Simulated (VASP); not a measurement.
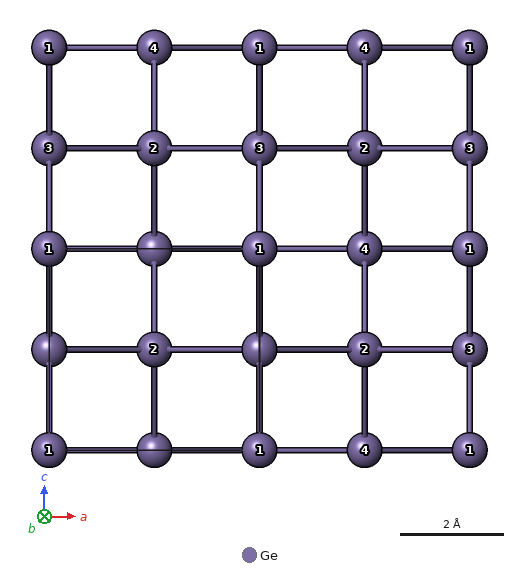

This is the input geometry for a relaxation of crystalline Ge (a generated structure, set up in Imma). Style: ball-and-stick. Shown: the cell of the calculation, repeated 2 × 1 × 2 with one cell outlined, along the b axis.

The run lets the atoms and part of the cell move.

Computed with Kohn-Sham DFT of a periodic cell, LDA, VASP PAW LDA potentials, recommended in VASP.

The input:
```
SYSTEM = Ge
  ALGO = Fast
  EDIFF = 1E-7
  EDIFFG = -0.01
  ENCUT = 220
  GGA = CA
  IBRION = 2
  ISIF = 3
  ISMEAR = 0
  LASPH = .TRUE.
  LATTICE_CONSTRAINTS = .FALSE. .FALSE. .TRUE.
  LCHARG = .FALSE.
  LREAL = .FALSE.
  LWAVE = .FALSE.
  NELM = 60
  NSW = 40
  PREC = Accurate
  SIGMA = 0.02
```

Command:
```bash
cat potpaw_LDA.64/Ge_d/POTCAR > POTCAR
mpirun -np 1 vasp_std > vasp.out
```

The structure:
```xyz
4
Lattice="4.0937 0.0000 0.0000 0.0000 5.7894 0.0000 0.0000 0.0000 3.9176" Properties=species:S:1:pos:R:3 pbc="T T T"
Ge    0.0000    0.0000    0.0000
Ge    2.0469    2.8947    1.9588
Ge    0.0000    1.4474    1.9588
Ge    2.0469    4.3421    0.0000
```

Where does the relaxation end?

Over 36 geometry steps the energy falls by 746 meV per atom. The largest force component goes from 0.4 to 0.0049 eV/Å. The pressure goes from −68.00 to −8.87 GPa. The largest moves relative to the cell, 0.24 Å, are those of Ge1, Ge2, Ge3 and Ge4. Ge3 goes along +b. The drawn cell changes as follows: a unchanged at 4.094 Å, b unchanged at 5.789 Å, c 3.918 → 2.949 Å (−24.7 %); the volume changes by −24.7 %. Some distances before and after: Ge1–Ge4 2.507 → 2.268 Å, Ge1–Ge3 2.436 → 2.419 Å. Among the angles between lasting bonds that change: Ge3–Ge1–Ge3 107.1° → 75.1°, Ge4–Ge1–Ge4 109.5° → 129.0°. The space group stays Imma (No. 74). At step 1 the optimiser overshot: the energy rose above the start, and later steps came back. The volume changes by over a tenth within one run on a fixed set of plane waves, so the end point should be relaxed again from the new cell. It ran on 1 thread of AMD EPYC 7R13 Processor (Zen 3), on a shared host.

After the run, drawn alike:

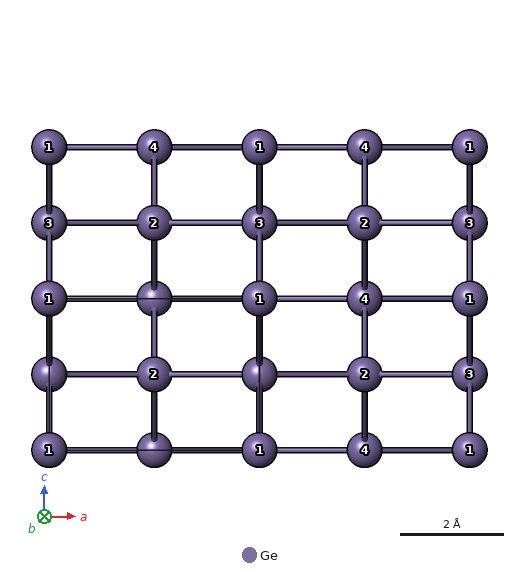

Run time: the LDA cell relaxation behind this (4 atoms in its input) needed 4.3 min of wall time on one MPI rank of AMD EPYC 7R13 (Zen 3). The machine was shared with other jobs.

Refining the calculation:

A setting needs another look in the VASP run above. ENCUT = 220 eV lies below the default cutoff (ENMAX) of the Ge_d potential. An incomplete basis shows most in the stress, where it acts as a false pressure (Pulay stress), and so also in a relaxed cell. The usual choice for stresses is about 1.3 times the largest ENMAX.

The run was repeated with this line in the INCAR, and nothing else changed:

```
ENCUT = 410
```

|  | first run | second run |
| --- | --- | --- |
| relaxed volume per atom (Å³) | 17.47 | 23.60 |
| relaxed length of the third cell vector (Å) | 2.949 | 3.984 |

With the change the relaxed volume per atom grows by 6.13 Å³ (35 %). As far as this setting goes, the second run's values are the better ones. The other settings and the input cell are as before, and weren't tested. The table's cell vectors are those of the input file, which needn't be the axes named or drawn above. Both runs hold part of the cell fixed (LATTICE_CONSTRAINTS).

Both runs used VASP 6.6.1, the later one in a build with local bug fixes that don't change this comparison. The second took 39 s on one core of an Intel Xeon 6975P-C, on a shared host.
